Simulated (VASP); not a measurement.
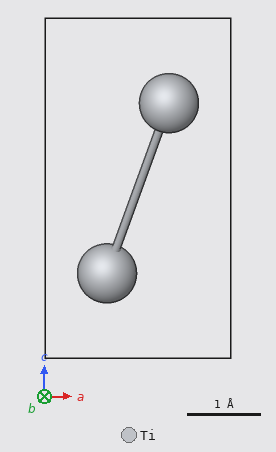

Starting structure of a crystal of Ti (set up in P6_3/mmc). Style: ball-and-stick. Shown: the cell of the calculation, along the b axis.

The run lets cell and atoms move.

All numbers below come from Kohn-Sham DFT of a periodic cell, PBE, VASP PAW PBE potentials, recommended (VASP 6.6.1).

Input file:
```
PREC = Accurate
ENCUT = 250
EDIFF = 1E-7
ISMEAR = 0
SIGMA = 0.1
LREAL = False
LASPH = True
NELM = 100
ALGO = Fast
ISIF = 3
LWAVE = False
LCHARG = False
GGA = PE
IBRION = 2
NSW = 80
EDIFFG = -0.002
```

Run as
```bash
cat potpaw_PBE.64/Ti_sv/POTCAR > POTCAR
mpirun -np 1 vasp_std > vasp.out
```

The structure:
```
Ti
1.0
     2.95000    0.00000    0.00000
    -1.47500    2.55477    0.00000
     0.00000    0.00000    4.68000
Ti
2
Cartesian
  0.0000 1.7032 1.1700
  1.4750 0.8516 3.5100
```

Where does the relaxation end?

The energy falls by 12.4 meV per atom in 10 geometry steps. All forces vanish by symmetry, so only the cell relaxes. The pressure goes from −5.82 to 0.00 GPa. The atoms keep their places relative to the cell (all moves are under 0.005 Å). Cell: a = b 2.950 → 2.911 Å (−1.3 %), c 4.680 → 4.623 Å (−1.2 %). Volume −3.8 %. Near-neighbour distances that change, for instance: Ti–Ti 2.950 → 2.911 Å, Ti–Ti 2.894 → 2.858 Å. The space group stays P6_3/mmc (No. 194). At step 1 the optimiser overshot: the energy rose above the start, and the next steps came back. It ran on 1 thread of Intel(R) Xeon(R) 6975P-C (Granite Rapids) (shared host).

The end point in the same view:

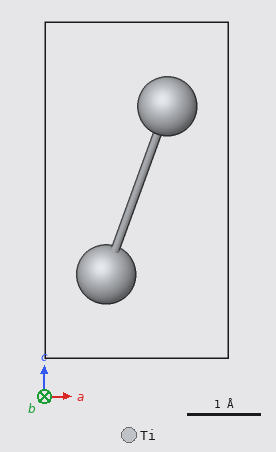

Cost: the PBE cell relaxation behind this (2 atoms in its input) took 3.8 min of wall time on one MPI rank of Intel Xeon 6975P-C (Granite Rapids). The machine was shared, so the time is rough.

Checking the settings:

A setting needs another look in the VASP run above. ENCUT = 250 eV lies below the default cutoff (ENMAX) of the Ti_sv potential. An incomplete basis shows most in the stress, where it acts as a false pressure (Pulay stress), and so also in a relaxed cell. The usual choice for stresses is about 1.3 times the largest ENMAX.

The run was repeated with this line in the INCAR, and nothing else changed:

```
ENCUT = 360
```

|  | first run | second run |
| --- | --- | --- |
| relaxed volume per atom (Å³) | 16.96 | 17.21 |
| relaxed length of the first cell vector (Å) | 2.911 | 2.928 |
| relaxed length of the third cell vector (Å) | 4.623 | 4.635 |

With the change the relaxed volume per atom grows by 0.25 Å³ (1.5 %). As far as this setting goes, the second run's values are the better ones. The other settings and the input cell are as before, and weren't tested.

Both runs used VASP 6.6.1, the later one in a build with local bug fixes that don't change this comparison. The second took 289 s on one core of an Intel Xeon 6975P-C, on a shared host.
